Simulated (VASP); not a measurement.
## Geometry relaxation, with input and output: Li3HSe (part 2 of 2)

The same run, continued: Li3HSe (Pm-3m, 5 atoms in the cell); Kohn-Sham DFT of a periodic cell, PBE, VASP PAW PBE potentials, soft, no spin polarisation (VASP 6.6.1); cutoff 300 eV, 4×4×4 k-mesh, Gaussian smearing of 0.03 eV. The structure was built on a prototype by a generator; it need not be a known phase.

Geometry of the input (Å; fractional positions):
```
3.9744  0.0000  0.0000
0.0000  3.9744  0.0000
0.0000  0.0000  3.9744
Li 0.0000  0.5000  0.5000
Li 0.5000  0.0000  0.5000
Li 0.5000  0.5000  0.0000
H  0.5000  0.5000  0.5000
Se 0.0000  0.0000  0.0000
```

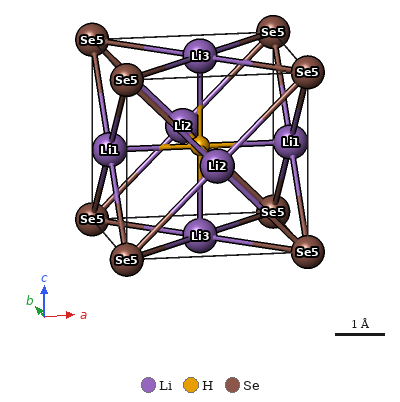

The geometry at step 2, counting from 0 (ball-and-stick view of the cell of the calculation, seen slightly off an axis; atoms are numbered from 1 in the order of the input).

## Parts of OUTCAR, continued
```
  FORCE on cell =-STRESS in cart. coord.  units (eV):
  Direction    XX          YY          ZZ          XY          YZ          ZX
  --------------------------------------------------------------------------------------
  -------------------------------------------------------------------------------------
  Total       -2.5386157     -2.5386157     -2.5386157     -0.0000000      0.0000000     -0.0000000
  in kB      -64.7877384    -64.7877384    -64.7877384     -0.0000000      0.0000000     -0.0000000
  external PRESSURE =     -64.7877384 kB  Pullay stress =       0.0000000 kB

 VOLUME and BASIS-vectors are now :
 -----------------------------------------------------------------------------
  energy-cutoff  :      300.00
  volume of cell :       62.78
      direct lattice vectors                 reciprocal lattice vectors
     3.974400000  0.000000000  0.000000000     0.251610306  0.000000000  0.000000000
     0.000000000  3.974400000  0.000000000     0.000000000  0.251610306  0.000000000
     0.000000000  0.000000000  3.974400000     0.000000000  0.000000000  0.251610306

 POSITION                                       TOTAL-FORCE (eV/Angst)
 -----------------------------------------------------------------------------------
      0.00000      1.98720      1.98720         0.000000      0.000000      0.000000
      1.98720      0.00000      1.98720         0.000000      0.000000      0.000000
      1.98720      1.98720      0.00000         0.000000      0.000000      0.000000
      1.98720      1.98720      1.98720         0.000000      0.000000      0.000000
      0.00000      0.00000      0.00000         0.000000      0.000000      0.000000
 -----------------------------------------------------------------------------------
    total drift:                                0.000000     -0.000000     -0.000000

  FREE ENERGIE OF THE ION-ELECTRON SYSTEM (eV)
  ---------------------------------------------------
  free  energy   TOTEN  =       -18.7007391486 eV

  energy  without entropy=      -18.7007391486  energy(sigma->0) =      -18.70073915

--------------------------------------- Ionic step        2  -------------------------------------------

 number of electron      15.9999885 magnetization

------------------------ aborting loop because EDIFF is reached ----------------------------------------

  FORCE on cell =-STRESS in cart. coord.  units (eV):
  Direction    XX          YY          ZZ          XY          YZ          ZX
  --------------------------------------------------------------------------------------
  -------------------------------------------------------------------------------------
  Total       -1.3986640     -1.3986640     -1.3986640     -0.0000000      0.0000000     -0.0000000
  in kB      -38.4520326    -38.4520326    -38.4520326     -0.0000000      0.0000000     -0.0000000
  external PRESSURE =     -38.4520326 kB  Pullay stress =       0.0000000 kB

 VOLUME and BASIS-vectors are now :
 -----------------------------------------------------------------------------
  energy-cutoff  :      300.00
  volume of cell :       58.28
      direct lattice vectors                 reciprocal lattice vectors
     3.877051397  0.000000000 -0.000000000     0.257927971  0.000000000  0.000000000
    -0.000000000  3.877051397  0.000000000    -0.000000000  0.257927971 -0.000000000
    -0.000000000  0.000000000  3.877051397     0.000000000 -0.000000000  0.257927971

 POSITION                                       TOTAL-FORCE (eV/Angst)
 -----------------------------------------------------------------------------------
     -0.00000      1.93853      1.93853         0.000000      0.000000      0.000000
      1.93853      0.00000      1.93853        -0.000000      0.000000      0.000000
      1.93853      1.93853      0.00000        -0.000000     -0.000000      0.000000
      1.93853      1.93853      1.93853         0.000000     -0.000000      0.000000
      0.00000      0.00000      0.00000        -0.000000     -0.000000      0.000000
 -----------------------------------------------------------------------------------
    total drift:                                0.000000     -0.000000     -0.000000

  FREE ENERGIE OF THE ION-ELECTRON SYSTEM (eV)
  ---------------------------------------------------
  free  energy   TOTEN  =       -18.8481576425 eV

  energy  without entropy=      -18.8481576425  energy(sigma->0) =      -18.84815764

--------------------------------------- Ionic step        3  -------------------------------------------

 number of electron      15.9999932 magnetization

------------------------ aborting loop because EDIFF is reached ----------------------------------------

  FORCE on cell =-STRESS in cart. coord.  units (eV):
  Direction    XX          YY          ZZ          XY          YZ          ZX
  --------------------------------------------------------------------------------------
  -------------------------------------------------------------------------------------
  Total       -0.1896545     -0.1896545     -0.1896545      0.0000000      0.0000000     -0.0000000
  in kB       -5.5809934     -5.5809934     -5.5809934      0.0000000      0.0000000     -0.0000000
  external PRESSURE =      -5.5809934 kB  Pullay stress =       0.0000000 kB

 VOLUME and BASIS-vectors are now :
 -----------------------------------------------------------------------------
  energy-cutoff  :      300.00
  volume of cell :       54.45
      direct lattice vectors                 reciprocal lattice vectors
     3.790129905  0.000000000 -0.000000000     0.263843199  0.000000000  0.000000000
    -0.000000000  3.790129905  0.000000000    -0.000000000  0.263843199 -0.000000000
    -0.000000000  0.000000000  3.790129905     0.000000000 -0.000000000  0.263843199

 POSITION                                       TOTAL-FORCE (eV/Angst)
 -----------------------------------------------------------------------------------
     -0.00000      1.89506      1.89506         0.000000      0.000000      0.000000
      1.89506      0.00000      1.89506        -0.000000      0.000000      0.000000
      1.89506      1.89506      0.00000        -0.000000     -0.000000      0.000000
      1.89506      1.89506      1.89506         0.000000     -0.000000      0.000000
      0.00000      0.00000      0.00000        -0.000000     -0.000000      0.000000
 -----------------------------------------------------------------------------------
    total drift:                                0.000000     -0.000000     -0.000000

  FREE ENERGIE OF THE ION-ELECTRON SYSTEM (eV)
  ---------------------------------------------------
  free  energy   TOTEN  =       -18.9031159349 eV

  energy  without entropy=      -18.9031159349  energy(sigma->0) =      -18.90311593

--------------------------------------- Ionic step        4  -------------------------------------------

 number of electron      15.9999963 magnetization

 Free energy of the ion-electron system (eV)
  ---------------------------------------------------
  ext. energy  EPLUGINS =         0.00000000
  ---------------------------------------------------
  free energy    TOTEN  =       -18.90401894 eV

  energy without entropy =      -18.90401894  energy(sigma->0) =      -18.90401894

 E-fermi :   3.3093     XC(G=0):  -9.4729

 val. band max:        3.1019473511   @ k =   0.5000   0.5000   0.0000
 cond. band min:       7.4420305622   @ k =   0.5000   0.0000   0.0000
 fundamental gap:      4.3400832110
 Fermi energy:         3.3093064248

 k-point     1 :       0.0000    0.0000    0.0000
  band No.  band energies     occupation
      1     -42.4410      2.00000
      2     -42.3622      2.00000
      3     -42.3622      2.00000
      4      -9.1456      2.00000
      5       0.5453      2.00000
      6       1.5819      2.00000
      7       1.5819      2.00000
      8       1.5819      2.00000
      9       9.1848      0.00000
     10       9.1848      0.00000
     11      10.4413      0.00000
     12      10.4413      0.00000

 k-point     2 :       0.2500    0.0000    0.0000
  band No.  band energies     occupation
      1     -42.4302      2.00000
      2     -42.3713      2.00000
      3     -42.3607      2.00000
      4      -8.9993      2.00000
      5      -0.8908      2.00000
      6       1.9562      2.00000
      7       1.9562      2.00000
      8       2.2202      2.00000
      9       8.4340      0.00000
     10       8.6131      0.00000
     11       8.8794      0.00000
     12       8.8794      0.00000

 k-point     3 :       0.5000    0.0000    0.0000
  band No.  band energies     occupation
      1     -42.4108      2.00000
      2     -42.3883      2.00000
      3     -42.3669      2.00000
      4      -8.8388      2.00000
      5      -1.7708      2.00000
      6       2.4067      2.00000
      7       2.4488      2.00000
      8       2.4488      2.00000
      9       7.4420      0.00000
     10       7.4420      0.00000
     11       7.5064      0.00000
     12       8.1684      0.00000

 k-point     4 :       0.2500    0.2500    0.0000
  band No.  band energies     occupation
      1     -42.4205      2.00000
      2     -42.3699      2.00000
      3     -42.3640      2.00000
      4      -8.8405      2.00000
      5      -0.9592      2.00000
      6       0.4985      2.00000
      7       2.3012      2.00000
      8       2.3031      2.00000
      9       7.5450      0.00000
     10       8.8840      0.00000
     11       9.2578      0.00000
     12      11.0888      0.00000

 k-point     5 :       0.5000    0.2500    0.0000
  band No.  band energies     occupation
      1     -42.4041      2.00000
      2     -42.3857      2.00000
      3     -42.3676      2.00000
      4      -8.6636      2.00000
      5      -1.4777      2.00000
      6       0.8139      2.00000
      7       1.1475      2.00000
      8       2.7447      2.00000
      9       7.6625      0.00000
     10       8.0817      0.00000
     11       9.3157      0.00000
     12      10.9506      0.00000

 [... the levels of 4 k-points are left out ...]

 k-point    10 :       0.5000    0.5000    0.5000
  band No.  band energies     occupation
      1     -42.3823      2.00000
      2     -42.3823      2.00000
      3     -42.3823      2.00000
      4      -7.9885      2.00000
      5      -0.8334      2.00000
      6      -0.2390      2.00000
      7      -0.2390      2.00000
      8      -0.2390      2.00000
      9       8.2533      0.00000
     10       8.2533      0.00000
     11       8.2533      0.00000
     12      14.6339      0.00000

------------------------ aborting loop because EDIFF is reached ----------------------------------------

  FORCE on cell =-STRESS in cart. coord.  units (eV):
  Direction    XX          YY          ZZ          XY          YZ          ZX
  --------------------------------------------------------------------------------------
  -------------------------------------------------------------------------------------
  Total        0.0261969      0.0261969      0.0261969     -0.0000000      0.0000000      0.0000000
  in kB        0.7792815      0.7792815      0.7792815     -0.0000000      0.0000000      0.0000000
  external PRESSURE =       0.7792815 kB  Pullay stress =       0.0000000 kB

 VOLUME and BASIS-vectors are now :
 -----------------------------------------------------------------------------
  energy-cutoff  :      300.00
  volume of cell :       53.86
      direct lattice vectors                 reciprocal lattice vectors
     3.776494731  0.000000000 -0.000000000     0.264795815  0.000000000  0.000000000
    -0.000000000  3.776494731  0.000000000    -0.000000000  0.264795815 -0.000000000
    -0.000000000  0.000000000  3.776494731     0.000000000 -0.000000000  0.264795815

 POSITION                                       TOTAL-FORCE (eV/Angst)
 -----------------------------------------------------------------------------------
     -0.00000      1.88825      1.88825         0.000000      0.000000      0.000000
      1.88825      0.00000      1.88825        -0.000000      0.000000      0.000000
      1.88825      1.88825      0.00000        -0.000000     -0.000000      0.000000
      1.88825      1.88825      1.88825         0.000000     -0.000000      0.000000
      0.00000      0.00000      0.00000        -0.000000     -0.000000      0.000000
 -----------------------------------------------------------------------------------
    total drift:                                0.000000     -0.000000     -0.000000

  FREE ENERGIE OF THE ION-ELECTRON SYSTEM (eV)
  ---------------------------------------------------
  free  energy   TOTEN  =       -18.9040189382 eV

  energy  without entropy=      -18.9040189382  energy(sigma->0) =      -18.90401894

 reached required accuracy - stopping structural energy minimisation
```

## CONTCAR
```
Li3HSe
   1.00000000000000
     3.7764947307259109    0.0000000000000000   -0.0000000000000000
    -0.0000000000000000    3.7764947307259109    0.0000000000000000
    -0.0000000000000000    0.0000000000000000    3.7764947307259109
  Li              H               Se
     3     1     1
Direct
     0.0000000000000000    0.5000000000000000    0.5000000000000000
     0.5000000000000000    0.0000000000000000    0.5000000000000000
     0.5000000000000000    0.5000000000000000    0.0000000000000000
     0.5000000000000000    0.5000000000000000    0.5000000000000000
     0.0000000000000000    0.0000000000000000    0.0000000000000000

  0.00000000E+00  0.00000000E+00  0.00000000E+00
  0.00000000E+00  0.00000000E+00  0.00000000E+00
  0.00000000E+00  0.00000000E+00  0.00000000E+00
  0.00000000E+00  0.00000000E+00  0.00000000E+00
  0.00000000E+00  0.00000000E+00  0.00000000E+00
```

## Trajectory as extended XYZ (Å, eV, eV/Å), 4 frames, from step=0 to step=3
```
5
Lattice="3.9744 0.0000 0.0000 0.0000 3.9744 0.0000 0.0000 0.0000 3.9744" Properties=species:S:1:pos:R:3:forces:R:3 step=0 energy=-18.70074
Li    0.0000    1.9872    1.9872    0.0000   0.0000   0.0000
Li    1.9872    0.0000    1.9872    0.0000   0.0000   0.0000
Li    1.9872    1.9872    0.0000    0.0000   0.0000   0.0000
H     1.9872    1.9872    1.9872    0.0000   0.0000   0.0000
Se    0.0000    0.0000    0.0000    0.0000   0.0000   0.0000
5
Lattice="3.8771 0.0000 -0.0000 -0.0000 3.8771 0.0000 -0.0000 0.0000 3.8771" Properties=species:S:1:pos:R:3:forces:R:3 step=1 energy=-18.84816
Li    0.0000    1.9385    1.9385    0.0000   0.0000   0.0000
Li    1.9385    0.0000    1.9385    0.0000   0.0000   0.0000
Li    1.9385    1.9385    0.0000    0.0000   0.0000   0.0000
H     1.9385    1.9385    1.9385    0.0000   0.0000   0.0000
Se    0.0000    0.0000    0.0000    0.0000   0.0000   0.0000
5
Lattice="3.7901 0.0000 -0.0000 -0.0000 3.7901 0.0000 -0.0000 0.0000 3.7901" Properties=species:S:1:pos:R:3:forces:R:3 step=2 energy=-18.90312
Li    0.0000    1.8951    1.8951    0.0000   0.0000   0.0000
Li    1.8951    0.0000    1.8951    0.0000   0.0000   0.0000
Li    1.8951    1.8951    0.0000    0.0000   0.0000   0.0000
H     1.8951    1.8951    1.8951    0.0000   0.0000   0.0000
Se    0.0000    0.0000    0.0000    0.0000   0.0000   0.0000
5
Lattice="3.7765 0.0000 -0.0000 -0.0000 3.7765 0.0000 -0.0000 0.0000 3.7765" Properties=species:S:1:pos:R:3:forces:R:3 step=3 energy=-18.90402
Li    0.0000    1.8882    1.8882    0.0000   0.0000   0.0000
Li    1.8882    0.0000    1.8882    0.0000   0.0000   0.0000
Li    1.8882    1.8882    0.0000    0.0000   0.0000   0.0000
H     1.8882    1.8882    1.8882    0.0000   0.0000   0.0000
Se    0.0000    0.0000    0.0000    0.0000   0.0000   0.0000
```

## Results in brief

- outcome: converged
- space group (tolerance 0.01 Å): Pm-3m (221)
- electrons treated: 16
- free energy: −18.9040 eV
- Fermi energy: 3.309 eV
- gap on the k-point mesh: 4.34 eV
- pressure: 0.08 GPa
- final volume: 53.86 Å³
- largest force (length of the vector) at the end: under 0.001 eV/Å
- final cell: a = 3.776 Å, b = 3.776 Å, c = 3.776 Å, α = 90.00°, β = 90.00°, γ = 90.00°
- hardware: 1 thread of Intel Xeon (Sapphire Rapids), 192 GiB of memory available, shared host
- wall time: 9.9 s
- peak memory: 0.13 GiB

## Remarks

The volume changed by more than 5 % on the plane waves of the start, so the result carries a basis error; a second relaxation from the end is advised.

A second look at the settings:

There is a fault in the input of the VASP run above. ENCUT = 300 eV lies below the default cutoff (ENMAX) of the Li_sv potential. An incomplete basis shows most in the stress, where it acts as a false pressure (Pulay stress), and so also in a relaxed cell. The usual choice for stresses is about 1.3 times the largest ENMAX.

So the calculation was run again with this line in the INCAR, all else as before:

```
ENCUT = 650
```

|  | first run | second run |
| --- | --- | --- |
| relaxed volume per atom (Å³) | 10.77 | 12.25 |
| relaxed length of the first cell vector (Å) | 3.776 | 3.942 |
| gap on the k mesh (eV) | 4.34 | 3.43 |

With the change the relaxed volume per atom grows by 1.48 Å³ (14 %) and the gap falls by 0.91 eV. As far as this setting goes, the second run's values are the better ones. The other settings and the input cell are as before, and weren't tested.

Both runs used VASP 6.6.1, the later one in a build with local bug fixes that don't change this comparison. The second took 17 s on one core of an Intel Xeon 6975P-C, on a shared host.

The calculation was launched with:

```sh
cat potpaw_PBE.64/Li_sv/POTCAR potpaw_PBE.64/H_s/POTCAR potpaw_PBE.64/Se/POTCAR > POTCAR
mpirun -np 1 vasp_std > vasp.out
```
